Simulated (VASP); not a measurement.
## Run report: FeBiO₃, efg calculation (part 1 of 3)

System: FeBiO₃ (R3c, 10 atoms in the cell).
Method: Kohn-Sham DFT of a periodic cell, PBEsol, DFT+U, VASP PAW PBE potentials, recommended, spin-polarised (VASP 6.6.1).

The structure derives from an entry of the Crystallography Open Database.

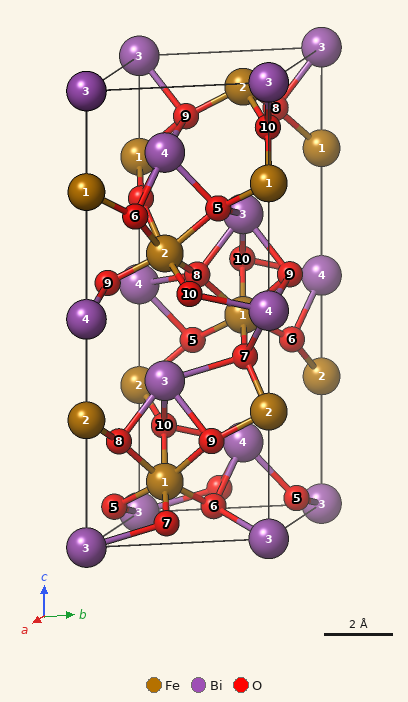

Figure 1. The input geometry (ball-and-stick view of the cell 3 times as large as that of the calculation, set on its symmetry axes, seen slightly off an axis; atoms are numbered from 1 in the order of the input). Near neighbours in the crystal (not all of them lie inside the picture): Fe has 6 O at 1.94 to 2.12 Å; Bi has 6 O at 2.31 to 2.52 Å; O has 2 Bi at 2.31 to 2.52 Å and 2 Fe at 1.94 to 2.12 Å.

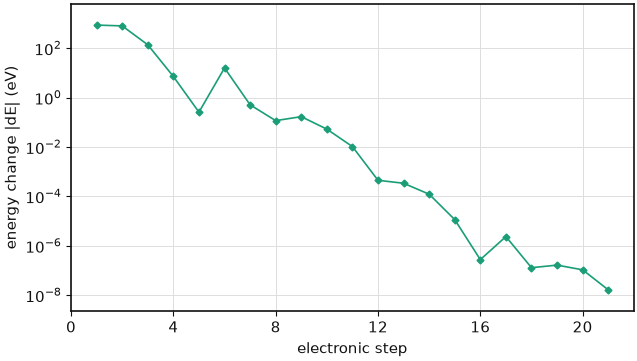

Figure 2. Convergence of the self-consistent field: energy change |dE| against the electronic step. It takes 21 electronic steps. The density is held fixed in the first few steps, and dE rises again when its update begins.

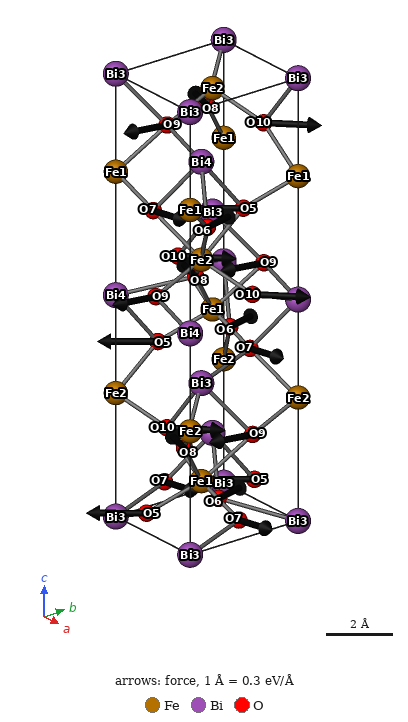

Figure 3. Forces on the atoms as black arrows (ball-and-stick view of the cell 3 times as large as that of the calculation, set on its symmetry axes, seen slightly off an axis; atoms are numbered from 1 in the order of the input). The largest act on all 6 O atoms (0.56 eV/Å). The geometry is not a stationary point of this energy.

The input and output of the run follow.

## INCAR
```
  ALGO = Normal
  EDIFF = 1E-7
  ENCUT = 300
  GGA = PS
  ISIF = 2
  ISMEAR = -1
  ISPIN = 2
  LASPH = True
  LCHARG = False
  LDAU = True
  LDAUJ = 0 0 0
  LDAUL = 2 -1 -1
  LDAUPRINT = 1
  LDAUTYPE = 2
  LDAUU = 4 0 0
  LEFG = True
  LMAXMIX = 4
  LORBIT = 11
  LREAL = False
  LWAVE = False
  MAGMOM = 5 5 0 0 0 0 0 0 0 0
  NELM = 150
  PREC = Accurate
  SIGMA = 0.02
```

## KPOINTS
```
k-points
0
Gamma
  5 5 5
```

## POSCAR
```
FeBiO3
1.0
    2.7938000000      1.6130011821      4.6223333333
   -2.7938000000      1.6130011821      4.6223333333
    0.0000000000     -3.2260023641      4.6223333333
Fe Bi O
2 2 6
Direct
    0.2212000000      0.2212000000      0.2212000000
    0.7212000000      0.7212000000      0.7212000000
    0.0000000000      0.0000000000      0.0000000000
    0.5000000000      0.5000000000      0.5000000000
    0.3973000000      0.5233000000      0.9423000000
    0.9423000000      0.3973000000      0.5233000000
    0.5233000000      0.9423000000      0.3973000000
    0.4423000000      0.0233000000      0.8973000000
    0.0233000000      0.8973000000      0.4423000000
    0.8973000000      0.4423000000      0.0233000000
```

Launch command:
```bash
cat potpaw_PBE.64/Fe/POTCAR potpaw_PBE.64/Bi_d/POTCAR potpaw_PBE.64/O/POTCAR > POTCAR
mpirun -np 1 vasp_std > vasp.out
```

## OSZICAR
```
N       E                     dE             d eps       ncg     rms          rms(c)
DAV:   1     0.874330816490E+03    0.87433E+03   -0.28006E+04  4104   0.128E+03
DAV:   2     0.635334847682E+02   -0.81080E+03   -0.75212E+03  4388   0.416E+02
DAV:   3    -0.754503209543E+02   -0.13898E+03   -0.13398E+03  4754   0.192E+02
DAV:   4    -0.826896169916E+02   -0.72393E+01   -0.71764E+01  4802   0.473E+01
DAV:   5    -0.829500455372E+02   -0.26043E+00   -0.26026E+00  5730   0.847E+00    0.388E+01
DAV:   6    -0.669165841334E+02    0.16033E+02   -0.66560E+01  6648   0.103E+02    0.468E+01
DAV:   7    -0.674327109881E+02   -0.51613E+00   -0.12135E+01  5244   0.300E+01    0.257E+01
DAV:   8    -0.673147426411E+02    0.11797E+00   -0.17460E+00  5584   0.629E+00    0.180E+01
DAV:   9    -0.671437568730E+02    0.17099E+00   -0.48420E-01  5390   0.104E+01    0.438E+00
DAV:  10    -0.671971973847E+02   -0.53441E-01   -0.11941E-01  5026   0.383E+00    0.171E+00
DAV:  11    -0.671867076749E+02    0.10490E-01   -0.48836E-02  4888   0.324E+00    0.501E-01
DAV:  12    -0.671871608031E+02   -0.45313E-03   -0.16463E-02  5488   0.867E-01    0.162E-01
DAV:  13    -0.671875041699E+02   -0.34337E-03   -0.19355E-03  5464   0.276E-01    0.107E-01
DAV:  14    -0.671876278187E+02   -0.12365E-03   -0.33029E-04  5530   0.184E-01    0.716E-02
DAV:  15    -0.671876393721E+02   -0.11553E-04   -0.85713E-05  4724   0.783E-02    0.246E-02
DAV:  16    -0.671876396494E+02   -0.27734E-06   -0.68796E-06  5626   0.235E-02    0.151E-02
DAV:  17    -0.671876372727E+02    0.23768E-05   -0.41337E-06  5836   0.183E-02    0.101E-02
DAV:  18    -0.671876371420E+02    0.13068E-06   -0.56678E-07  4448   0.665E-03    0.426E-03
DAV:  19    -0.671876369761E+02    0.16588E-06   -0.85324E-08  2712   0.251E-03    0.160E-03
DAV:  20    -0.671876368689E+02    0.10721E-06   -0.57294E-08  2652   0.264E-03    0.922E-04
DAV:  21    -0.671876368523E+02    0.16587E-07   -0.91481E-09  2610   0.537E-04
   1 F= -.67187637E+02 E0= -.67187637E+02  d E =-.325789E-10  mag=    10.0000
```

## Parts of OUTCAR
```
EDIFF = 1E-7
   ENCUT = 300
   GGA = PS
   ISIF = 2
   ISMEAR = -1
   ISPIN = 2
   LASPH = True
   LORBIT = 11
   LREAL = False
   NELM = 150
   PREC = Accurate

 ion  position               nearest neighbor table
   1  0.221  0.221  0.221-   6 1.94   7 1.94   5 1.94   8 2.12  10 2.12   9 2.12   3 3.07   4 3.31
                             4 3.31   4 3.31
   2  0.721  0.721  0.721-  10 1.94   8 1.94   9 1.94   7 2.12   6 2.12   5 2.12   4 3.07   3 3.31
                             3 3.31   3 3.31
   3  0.000  0.000  0.000-   9 2.31  10 2.31   8 2.31   5 2.52   6 2.52   7 2.52   1 3.07   2 3.31
                             2 3.31   2 3.31
   4  0.500  0.500  0.500-   5 2.31   6 2.31   7 2.31   9 2.52  10 2.52   8 2.52   2 3.07   1 3.31
                             1 3.31   1 3.31
   5  0.397  0.523  0.942-   1 1.94   2 2.12   4 2.31   3 2.52
   6  0.942  0.397  0.523-   1 1.94   2 2.12   4 2.31   3 2.52
   7  0.523  0.942  0.397-   1 1.94   2 2.12   4 2.31   3 2.52
   8  0.442  0.023  0.897-   2 1.94   1 2.12   3 2.31   4 2.52
   9  0.023  0.897  0.442-   2 1.94   1 2.12   3 2.31   4 2.52
  10  0.897  0.442  0.023-   2 1.94   1 2.12   3 2.31   4 2.52

  LATTYP: Found a trigonal (rhomboedric) cell.
 ALAT       =     5.6367594146
 COS(alpha) =     0.5086831894

  Lattice vectors:

 A1 = (   2.7938000000,   1.6130011821,   4.6223333333)
 A2 = (  -2.7938000000,   1.6130011821,   4.6223333333)
 A3 = (   0.0000000000,  -3.2260023641,   4.6223333333)

Analysis of symmetry for initial positions (statically):
=====================================================================
 Subroutine PRICEL returns:
 Original cell was already a primitive cell.

 Routine SETGRP: Setting up the symmetry group for a
 trigonal (rhombohedral) supercell.

 Subroutine GETGRP returns: Found  6 space group operations
 (whereof  3 operations were pure point group operations)
 out of a pool of 12 trial point group operations.

The static configuration has the point symmetry C_3 .
 The point group associated with its full space group is C_3v.

Analysis of symmetry for dynamics (positions and initial velocities):
=====================================================================
 Subroutine PRICEL returns:
 Original cell was already a primitive cell.

 Routine SETGRP: Setting up the symmetry group for a
 trigonal (rhombohedral) supercell.

 Subroutine GETGRP returns: Found  6 space group operations
 (whereof  3 operations were pure point group operations)
 out of a pool of 12 trial point group operations.

The dynamic configuration has the point symmetry C_3 .
 The point group associated with its full space group is C_3v.

Analysis of structural, dynamic, and magnetic symmetry:
=====================================================================
 Subroutine PRICEL returns:
 Original cell was already a primitive cell.

 Routine SETGRP: Setting up the symmetry group for a
 trigonal (rhombohedral) supercell.

 Subroutine GETGRP returns: Found  6 space group operations
 (whereof  3 operations were pure point group operations)
 out of a pool of 12 trial point group operations.

The overall configuration has the point symmetry C_3 .
 The point group associated with its full space group is C_3v.

 Subroutine INISYM returns: Found  6 space group operations
 (whereof  3 operations are pure point group operations),
 and found     1 'primitive' translations

----------------------------------------------------------------------------------------

                                     Primitive cell

  volume of cell :     124.9806

  direct lattice vectors                    reciprocal lattice vectors
     2.793800000  1.613001182  4.622333333     0.178967714  0.103327058  0.072113651
    -2.793800000  1.613001182  4.622333333    -0.178967714  0.103327058  0.072113651
     0.000000000 -3.226002364  4.622333333     0.000000000 -0.206654116  0.072113651

  length of vectors
     5.636759415  5.636759415  5.636759415     0.218875084  0.218875084  0.218875084

  position of ions in fractional coordinates (direct lattice)
     0.221200000  0.221200000  0.221200000
     0.721200000  0.721200000  0.721200000
     0.000000000  0.000000000  0.000000000
     0.500000000  0.500000000  0.500000000
     0.397300000  0.523300000  0.942300000
     0.942300000  0.397300000  0.523300000
     0.523300000  0.942300000  0.397300000
     0.442300000  0.023300000  0.897300000
     0.023300000  0.897300000  0.442300000
     0.897300000  0.442300000  0.023300000

  ion indices of the primitive-cell ions
   primitive index   ion index
                 1           1
                 2           2
                 3           3
                 4           4
                 5           5
                 6           6
                 7           7
                 8           8
                 9           9
                10          10

----------------------------------------------------------------------------------------

 KPOINTS: k-points

Automatic generation of k-mesh.
 Grid dimensions read from file:
 generate k-points for:    5    5    5

 Generating k-lattice:

  Cartesian coordinates                     Fractional coordinates (reciprocal lattice)
     0.035793543  0.020665412  0.014422730     0.200000000  0.000000000  0.000000000
    -0.035793543  0.020665412  0.014422730     0.000000000  0.200000000  0.000000000
     0.000000000 -0.041330823  0.014422730     0.000000000  0.000000000  0.200000000

  Length of vectors
     0.043775017  0.043775017  0.043775017

  Shift w.r.t. Gamma in fractional coordinates (k-lattice)
     0.000000000  0.000000000  0.000000000

 Subroutine IBZKPT returns following result:
 ===========================================

 Found     19 irreducible k-points:

 Following reciprocal coordinates:
            Coordinates               Weight
  0.000000  0.000000  0.000000      1.000000
  0.200000  0.000000  0.000000      6.000000
  0.400000 -0.000000 -0.000000      6.000000
  0.200000  0.200000  0.000000      6.000000
  0.400000  0.200000 -0.000000     12.000000
 -0.400000  0.200000  0.000000     12.000000
 -0.200000  0.200000  0.000000      6.000000
  0.400000  0.400000 -0.000000      6.000000
 -0.400000  0.400000  0.000000      6.000000
  0.200000  0.200000  0.200000      2.000000
  0.400000  0.200000  0.200000      6.000000
 -0.400000  0.200000  0.200000      6.000000
 -0.200000  0.200000  0.200000      6.000000
  0.400000  0.400000  0.200000      6.000000
 -0.400000  0.400000  0.200000     12.000000
 -0.200000  0.400000  0.200000     12.000000
 -0.400000 -0.400000  0.200000      6.000000
  0.400000  0.400000  0.400000      2.000000
 -0.400000  0.400000  0.400000      6.000000
   k-points           NKPTS =     19   k-points in BZ     NKDIM =     19   number of bands    NBANDS=     54
   number of dos      NEDOS =    301   number of ions     NIONS =     10
   total plane-waves  NPLWV =  32768
   dimension x,y,z NGX =    32 NGY =   32 NGZ =   32
   dimension x,y,z NGXF=    64 NGYF=   64 NGZF=   64
   ions per type =               2   2   6
   NGX,Y,Z   is equivalent  to a cutoff of   9.44,  9.44,  9.44 a.u.
   NGXF,Y,Z  is equivalent  to a cutoff of  18.88, 18.88, 18.88 a.u.
 SYSTEM =  unknown system
   PREC   = accura    normal or accurate (medium, high low for compatibility)
   ISTART =      0    job   : 0-new  1-cont  2-samecut
   ICHARG =      2    charge: 1-file 2-atom 10-const
   ISPIN  =      2    spin polarized calculation?
   LNONCOLLINEAR =      F non collinear calculations
   LSORBIT =      F    spin-orbit coupling
   LASPH  =      T    aspherical Exc in radial PAW
   ENCUT  =  300.0 eV  22.05 Ry    4.70 a.u.   7.96  7.96  7.96*2*pi/ulx,y,z
   NELM   =    150;   NELMIN=  2; NELMDL= -5     # of ELM steps
   EDIFF  = 0.1E-06   stopping-criterion for ELM
   LREAL  =      F    real-space projection
   EDIFFG = 0.1E-05   stopping-criterion for IOM
   NSW    =      0    number of steps for IOM
   IBRION =     -1    ionic relax: 0-MD 1-quasi-New 2-CG
   NFREE  =      0    steps in history (QN), initial steepest desc. (CG)
   ISIF   =      2    stress and relaxation
   ISYM   =      2    0-nonsym 1-usesym 2-fastsym
   POTIM  = 0.5000    time-step for ionic-motion
   TEBEG  =    0.0;   TEEND  =   0.0 temperature during run
   PSTRESS=    0.0 pullay stress
   NELECT =      82.0000    total number of electrons
   NUPDOWN=      -1.0000    fix difference up-down
   EMIN   =  10.00;   EMAX   =-10.00  energy-range for DOS
   EFERMI =   0.00;   METHOD = LEGACY
   ISMEAR =    -1;   SIGMA  =   0.02  broadening in eV -4-tet -1-fermi 0-gaus
   EFERMI_NEDOS =   21; number of points for ismear=-14 and -15
   IALGO  =     38    algorithm
   IMIX   =      4    mixing-type and parameters
     AMIX     =   0.40;   BMIX     =  1.00
     AMIX_MAG =   1.60;   BMIX_MAG =  1.00
  volume/ion in A,a.u.               =      12.50        84.34
  Fermi-wavevector in a.u.,A,eV,Ry     =   1.422543  2.688216 27.533123  2.023627
  Thomas-Fermi vector in A             =   2.543235
   LORBIT       =     11    0 simple, 1 ext, 2 COOP (PROOUT), +10 PAW based schemes
 LDA+U is selected, type is set to LDAUTYPE =  2
   angular momentum for each species LDAUL =     2   -1   -1
   U (eV)           for each species LDAUU =   4.0  0.0  0.0
   J (eV)           for each species LDAUJ =   0.0  0.0  0.0
   GGA     = PS    functional components
   LHFCALC =     F    Hartree Fock is set to
   AEXX    =    0.0000 exact exchange contribution
   IVDW    =     0    specifies the selected vdW correction
   LEPSILON=     F    determine dielectric tensor
   LRPA    =     F    only Hartree local field effects (RPA)
 spin polarized calculation
  energy-cutoff  :      300.00
  volume of cell :      124.98
 maximum number of plane-waves:      1484
   NGX = 15   NGY = 15   NGZ = 15

 number of electron      82.0000002 magnetization       9.9999988

atom =   1  type =  1  l = 2

 onsite density matrix

spin component  1

  1.0086 -0.0219  0.0000 -0.0295  0.0000
 -0.0219  1.0262  0.0000 -0.0000 -0.0295
  0.0000  0.0000  0.9794  0.0000  0.0000
 -0.0295 -0.0000  0.0000  1.0262  0.0219
  0.0000 -0.0295  0.0000  0.0219  1.0086

spin component  2

  0.1604 -0.0373  0.0000 -0.0730  0.0000
 -0.0373  0.1984 -0.0000  0.0000 -0.0730
  0.0000 -0.0000  0.0913  0.0000  0.0000
 -0.0730  0.0000  0.0000  0.1984  0.0373
  0.0000 -0.0730  0.0000  0.0373  0.1604

 occupancies and eigenvectors
```

(Continued in part 2 of 3.)

Cost: the VASP run behind this (10 atoms in its input) took 82 s on one MPI rank of Intel Xeon Platinum 8559C (Emerald Rapids). The host was shared with other jobs.

A second look at the settings:

There is a fault in the input of the VASP run above. ENCUT = 300 eV lies below the default cutoff (ENMAX) of the O potential. An incomplete basis shows most in the stress, where it acts as a false pressure (Pulay stress), and so also in a relaxed cell. The usual choice for stresses is about 1.3 times the largest ENMAX.

The run was repeated with this line in the INCAR, and nothing else changed:

```
ENCUT = 520
```

|  | first run | second run |
| --- | --- | --- |
| pressure (GPa) | -38.39 | -1.76 |
| size of the cell's net moment (μB) | 10.00 | 10.00 |
| largest force on an atom (eV/Å) | 0.559 | 0.447 |

With the change the pressure rises by 36.63 GPa and the largest force falls by 0.112 eV/Å. As far as this setting goes, the second run's values are the better ones. The other settings and the input cell are as before, and weren't tested.

Both runs used VASP 6.6.1, the later one in a build with local bug fixes that don't change this comparison. The second took 224 s on one core of an Intel Xeon 6975P-C, on a shared host.
